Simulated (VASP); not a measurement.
## Geometry relaxation of WC (part 1 of 2)

The run: geometry relaxation of WC (P-6m2, 2 atoms in the cell). Method and program: Kohn-Sham DFT of a periodic cell, PBE, VASP PAW PBE potentials, recommended, no spin polarisation (VASP 6.6.1).

The structure derives from an entry of the Crystallography Open Database.

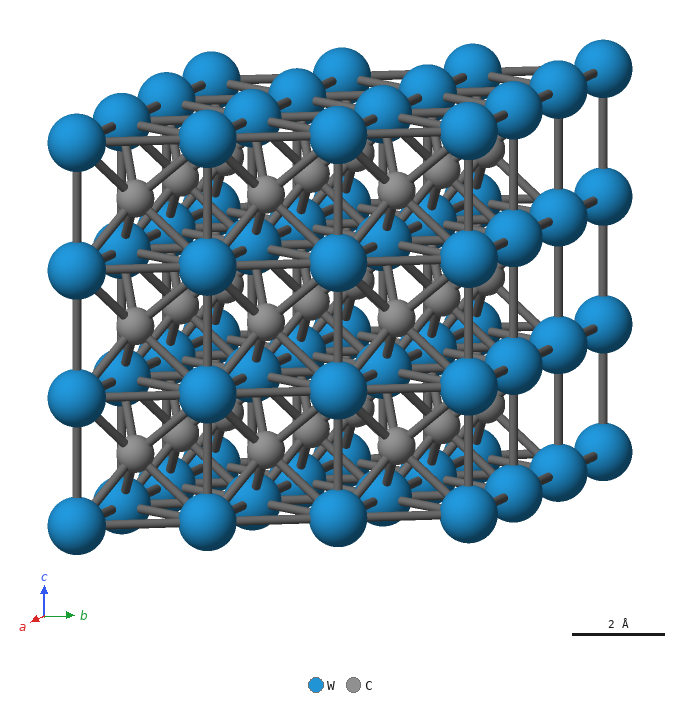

**Figure 1.** The starting structure (ball-and-stick view of the cell of the calculation, repeated 3 × 3 × 3, seen slightly off an axis).

Summary:

| quantity | value |
| --- | --- |
| outcome | converged |
| space group (tolerance 0.01 Å) | P-6m2 (187) |
| electrons treated | 18 |
| free energy | −22.4534 eV |
| Fermi energy | 10.964 eV |
| gap on the k-point mesh | none (metallic) |
| pressure | 0.01 GPa |
| final volume | 20.91 Å³ |
| largest force (length of the vector) at the end | under 0.001 eV/Å |
| final cell | a = 2.914 Å, b = 2.914 Å, c = 2.843 Å, α = 90.00°, β = 90.00°, γ = 120.00° |
| hardware | 1 thread of Intel Xeon @ 2.50GHz (Skylake/Cascade Lake), 64 GiB of memory available, shared host |
| wall time | 57 s |
| peak memory | 0.16 GiB |

Notes:

Spin–orbit coupling is left out, which matters for W.

INCAR:
```
SYSTEM = WC
PREC = Accurate ; ENCUT = 350
EDIFF = 1E-7 ; ISMEAR = 0
SIGMA = 0.1 ; LREAL = .FALSE.
LASPH = .TRUE. ; NELM = 80
ALGO = Normal ; ISIF = 3
LWAVE = .FALSE. ; LCHARG = .FALSE.
GGA = PE ; IBRION = 2
NSW = 80 ; EDIFFG = -0.002
```

KPOINTS:
```
regular mesh
0
G
  18 18 14
  0 0 0
```

POSCAR:
```
WC                                      
1.0
    2.9142286318      0.0000000000      0.0000000000
   -1.4571143159      2.5237960315     -0.0000000000
    0.0000000000      0.0000000000      2.8423913348
  W               C             
     1     1
Direct
     0.0000000000000000    0.0000000000000000    0.0000000000000000
     0.6666666699999979    0.3333333300000021    0.5000000000000000
```

Command:
```bash
cat potpaw_PBE.64/W_sv/POTCAR potpaw_PBE.64/C/POTCAR > POTCAR
mpirun -np 1 vasp_std > vasp.out
```

OSZICAR:
```
N       E                     dE             d eps       ncg     rms          rms(c)
DAV:   1     0.844547593527E+02    0.84455E+02   -0.77711E+03  7754   0.118E+03
DAV:   2    -0.225306622228E+02   -0.10699E+03   -0.10425E+03  8996   0.317E+02
DAV:   3    -0.254441935444E+02   -0.29135E+01   -0.28965E+01  9242   0.512E+01
DAV:   4    -0.254687909507E+02   -0.24597E-01   -0.24589E-01  8648   0.490E+00
DAV:   5    -0.254689902950E+02   -0.19934E-03   -0.19928E-03  8821   0.442E-01    0.320E+01
DAV:   6    -0.225438310818E+02    0.29252E+01   -0.92461E+00  8636   0.312E+01    0.853E+00
DAV:   7    -0.224804876188E+02    0.63343E-01   -0.39378E-01  8041   0.550E+00    0.600E+00
DAV:   8    -0.224543438855E+02    0.26144E-01   -0.65416E-02  8546   0.241E+00    0.827E-01
DAV:   9    -0.224534520869E+02    0.89180E-03   -0.29864E-03  8394   0.440E-01    0.120E-01
DAV:  10    -0.224533956053E+02    0.56482E-04   -0.25541E-04  8911   0.212E-01    0.740E-02
DAV:  11    -0.224533938766E+02    0.17287E-05   -0.20060E-05  8416   0.412E-02    0.127E-02
DAV:  12    -0.224533924811E+02    0.13955E-05   -0.47572E-06  8401   0.211E-02    0.233E-03
DAV:  13    -0.224533925256E+02   -0.44569E-07   -0.82006E-08  4963   0.293E-03
   1 F= -.22453393E+02 E0= -.22452711E+02  d E =-.224534E+02
       N       E                     dE             d eps       ncg     rms          rms(c)
DAV:   1    -0.224535417263E+02   -0.14925E-03   -0.39793E-03  7826   0.925E-01    0.187E-01
DAV:   2    -0.224534040964E+02    0.13763E-03   -0.34177E-04  7891   0.234E-01    0.375E-02
DAV:   3    -0.224533825701E+02    0.21526E-04   -0.38167E-05  8296   0.558E-02    0.123E-02
DAV:   4    -0.224533781416E+02    0.44285E-05   -0.95058E-06  8501   0.352E-02    0.151E-02
DAV:   5    -0.224533771433E+02    0.99831E-06   -0.66946E-07  8756   0.932E-03    0.104E-03
DAV:   6    -0.224533770502E+02    0.93116E-07   -0.85139E-08  4222   0.237E-03
   2 F= -.22453377E+02 E0= -.22452694E+02  d E =0.154754E-04
       N       E                     dE             d eps       ncg     rms          rms(c)
DAV:   1    -0.224534863465E+02   -0.10920E-03   -0.22683E-03  7836   0.698E-01    0.141E-01
DAV:   2    -0.224534059565E+02    0.80390E-04   -0.19383E-04  7896   0.177E-01    0.284E-02
DAV:   3    -0.224533947158E+02    0.11241E-04   -0.21758E-05  8286   0.423E-02    0.933E-03
DAV:   4    -0.224533936078E+02    0.11080E-05   -0.53859E-06  8501   0.265E-02    0.115E-02
DAV:   5    -0.224533944304E+02   -0.82266E-06   -0.38267E-07  8556   0.704E-03    0.778E-04
DAV:   6    -0.224533944663E+02   -0.35858E-07   -0.47531E-08  3878   0.178E-03
   3 F= -.22453394E+02 E0= -.22452712E+02  d E =-.194064E-05
```

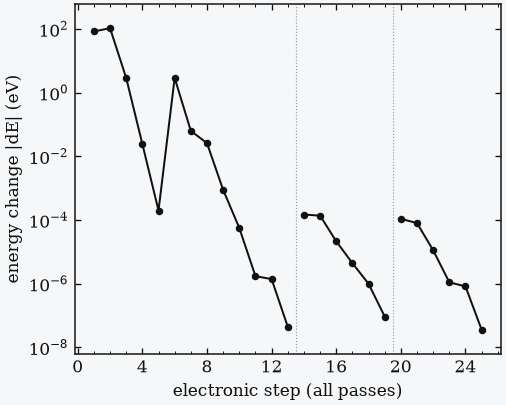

**Figure 2.** Convergence of the self-consistent field: energy change |dE| against the electronic step. Each stretch between dotted lines is the SCF of one geometry step of a relaxation. The 3 ionic steps take 6 to 13 electronic steps each. The density is held fixed in the first few steps, and dE rises again when its update begins.

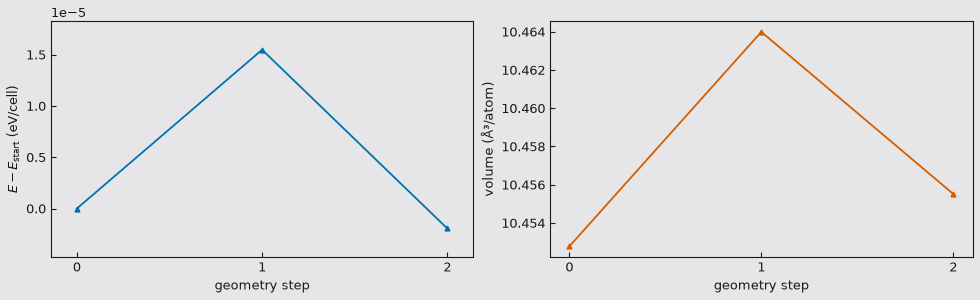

**Figure 3.** Progress of the relaxation, step by step (steps are counted from 0). After 2 geometry steps the energy has fallen by next to nothing (0.0 meV per cell of the calculation). All forces vanish by symmetry, so only the cell relaxes. The atoms keep their places (all moves are under 0.005 Å). The lattice vectors keep their values. The space group stays P-6m2 (No. 187).

Parts of OUTCAR:
```
SYSTEM = WC
   PREC = Accurate
   ENCUT = 350
   EDIFF = 1E-7
   ISMEAR = 0
   LREAL = .FALSE.
   LASPH = .TRUE.
   NELM = 80
   ISIF = 3
   GGA = PE
   IBRION = 2
   NSW = 80
   EDIFFG = -0.002

 ion  position               nearest neighbor table
   1  0.000  0.000  0.000-   2 2.20   2 2.20   2 2.20   2 2.20   2 2.20   2 2.20
   2  0.667  0.333  0.500-   1 2.20   1 2.20   1 2.20   1 2.20   1 2.20   1 2.20

  LATTYP: Found a hexagonal cell.
 ALAT       =     2.9142286318
 C/A-ratio  =     0.9753494643

  Lattice vectors:

 A1 = (   2.9142286318,   0.0000000000,   0.0000000000)
 A2 = (  -1.4571143159,   2.5237960315,   0.0000000000)
 A3 = (   0.0000000000,   0.0000000000,   2.8423913348)

Analysis of symmetry for initial positions (statically):
=====================================================================
 Subroutine PRICEL returns:
 Original cell was already a primitive cell.

 Routine SETGRP: Setting up the symmetry group for a
 hexagonal supercell.

 Subroutine GETGRP returns: Found 12 space group operations
 (whereof 12 operations were pure point group operations)
 out of a pool of 24 trial point group operations.

The static configuration has the point symmetry D_3h.

Analysis of symmetry for dynamics (positions and initial velocities):
=====================================================================
 Subroutine PRICEL returns:
 Original cell was already a primitive cell.

 Routine SETGRP: Setting up the symmetry group for a
 hexagonal supercell.

 Subroutine GETGRP returns: Found 12 space group operations
 (whereof 12 operations were pure point group operations)
 out of a pool of 24 trial point group operations.

The dynamic configuration has the point symmetry D_3h.

 Subroutine INISYM returns: Found 12 space group operations
 (whereof 12 operations are pure point group operations),
 and found     1 'primitive' translations

----------------------------------------------------------------------------------------

                                     Primitive cell

  volume of cell :      20.9056

  direct lattice vectors                    reciprocal lattice vectors
     2.914228632  0.000000000  0.000000000     0.343143976  0.198114267  0.000000000
    -1.457114316  2.523796031  0.000000000     0.000000000  0.396228533  0.000000000
     0.000000000  0.000000000  2.842391335     0.000000000  0.000000000  0.351816440

  length of vectors
     2.914228632  2.914228635  2.842391335     0.396228534  0.396228533  0.351816440

  position of ions in fractional coordinates (direct lattice)
     0.000000000  0.000000000  0.000000000
     0.666666670  0.333333330  0.500000000

  ion indices of the primitive-cell ions
   primitive index   ion index
                 1           1
                 2           2

----------------------------------------------------------------------------------------

 KPOINTS: regular mesh

Automatic generation of k-mesh.
 Grid dimensions read from file:
 generate k-points for:   18   18   14

 Generating k-lattice:

  Cartesian coordinates                     Fractional coordinates (reciprocal lattice)
     0.019063554  0.011006348  0.000000000     0.055555556  0.000000000  0.000000000
     0.000000000  0.022012696  0.000000000     0.000000000  0.055555556  0.000000000
     0.000000000  0.000000000  0.025129746     0.000000000  0.000000000  0.071428571

  Length of vectors
     0.022012696  0.022012696  0.025129746

  Shift w.r.t. Gamma in fractional coordinates (k-lattice)
     0.000000000  0.000000000  0.000000000

 Subroutine IBZKPT returns following result:
 ===========================================

 Found    296 irreducible k-points:

 Following reciprocal coordinates:
            Coordinates               Weight
  0.000000  0.000000  0.000000      1.000000
  0.055556  0.000000  0.000000      6.000000
  0.111111  0.000000  0.000000      6.000000
  0.166667  0.000000  0.000000      6.000000
  0.222222 -0.000000  0.000000      6.000000
  0.277778  0.000000  0.000000      6.000000
  0.333333  0.000000  0.000000      6.000000
  0.388889  0.000000  0.000000      6.000000
  0.444444 -0.000000  0.000000      6.000000
  0.500000  0.000000  0.000000      3.000000
  0.055556  0.055556  0.000000      6.000000
  0.111111  0.055556  0.000000     12.000000
  0.166667  0.055556  0.000000     12.000000
  0.222222  0.055556  0.000000     12.000000
  0.277778  0.055556  0.000000     12.000000
  0.333333  0.055556  0.000000     12.000000
  0.388889  0.055556  0.000000     12.000000
  0.444444  0.055556  0.000000     12.000000
  0.111111  0.111111  0.000000      6.000000
  0.166667  0.111111  0.000000     12.000000
  0.222222  0.111111  0.000000     12.000000
  0.277778  0.111111  0.000000     12.000000
  0.333333  0.111111  0.000000     12.000000
  0.388889  0.111111  0.000000     12.000000
 [... further k-points ...]
   k-points           NKPTS =    296   k-points in BZ     NKDIM =    296   number of bands    NBANDS=     13
   number of dos      NEDOS =    301   number of ions     NIONS =      2
   total plane-waves  NPLWV =   5832
   dimension x,y,z NGX =    18 NGY =   18 NGZ =   18
   dimension x,y,z NGXF=    36 NGYF=   36 NGZF=   36
   ions per type =               1   1
   NGX,Y,Z   is equivalent  to a cutoff of  10.27, 10.27, 10.53 a.u.
   NGXF,Y,Z  is equivalent  to a cutoff of  20.54, 20.54, 21.06 a.u.
 SYSTEM =  WC
   PREC   = accura    normal or accurate (medium, high low for compatibility)
   ISTART =      0    job   : 0-new  1-cont  2-samecut
   ICHARG =      2    charge: 1-file 2-atom 10-const
   ISPIN  =      1    spin polarized calculation?
   LNONCOLLINEAR =      F non collinear calculations
   LSORBIT =      F    spin-orbit coupling
   LASPH  =      T    aspherical Exc in radial PAW
   ENCUT  =  350.0 eV  25.72 Ry    5.07 a.u.   4.45  4.45  4.34*2*pi/ulx,y,z
   NELM   =     80;   NELMIN=  2; NELMDL= -5     # of ELM steps
   EDIFF  = 0.1E-06   stopping-criterion for ELM
   LREAL  =      F    real-space projection
   EDIFFG = -.2E-02   stopping-criterion for IOM
   NSW    =     80    number of steps for IOM
   IBRION =      2    ionic relax: 0-MD 1-quasi-New 2-CG
   NFREE  =      1    steps in history (QN), initial steepest desc. (CG)
   ISIF   =      3    stress and relaxation
   ISYM   =      2    0-nonsym 1-usesym 2-fastsym
   POTIM  = 0.5000    time-step for ionic-motion
   TEBEG  =    0.0;   TEEND  =   0.0 temperature during run
   PSTRESS=    0.0 pullay stress
   NELECT =      18.0000    total number of electrons
   NUPDOWN=      -1.0000    fix difference up-down
   EMIN   =  10.00;   EMAX   =-10.00  energy-range for DOS
   EFERMI =   0.00;   METHOD = LEGACY
   ISMEAR =     0;   SIGMA  =   0.10  broadening in eV -4-tet -1-fermi 0-gaus
   EFERMI_NEDOS =   21; number of points for ismear=-14 and -15
   IALGO  =     38    algorithm
   IMIX   =      4    mixing-type and parameters
     AMIX     =   0.40;   BMIX     =  1.00
     AMIX_MAG =   1.60;   BMIX_MAG =  1.00
  volume/ion in A,a.u.               =      10.45        70.54
  Fermi-wavevector in a.u.,A,eV,Ry     =   1.557442  2.943138 33.002620  2.425624
  Thomas-Fermi vector in A             =   2.661091
   LORBIT       =      0    0 simple, 1 ext, 2 COOP (PROOUT), +10 PAW based schemes
   GGA     = PE    functional components
   LHFCALC =     F    Hartree Fock is set to
   AEXX    =    0.0000 exact exchange contribution
```

(Continued in part 2 of 2.)

Refining the calculation:

A setting needs another look in the VASP run above. ENCUT = 350 eV lies below the default cutoff (ENMAX) of the C potential. An incomplete basis shows most in the stress, where it acts as a false pressure (Pulay stress), and so also in a relaxed cell. The usual choice for stresses is about 1.3 times the largest ENMAX.

So the calculation was run again with this line in the INCAR, and nothing else changed:

```
ENCUT = 520
```

|  | first run | second run |
| --- | --- | --- |
| relaxed volume per atom (Å³) | 10.46 | 10.55 |
| relaxed length of the first cell vector (Å) | 2.914 | 2.924 |
| relaxed length of the third cell vector (Å) | 2.843 | 2.850 |

With the change the relaxed volume per atom grows by 0.09 Å³ (0.9 %). As far as this setting goes, the second run's values are the better ones. The other settings and the input cell are as before, and weren't tested.

Both runs used VASP 6.6.1, the later one in a build with local bug fixes that don't change this comparison. The second took 127 s on one core of an Intel Xeon 6975P-C, on a shared host.
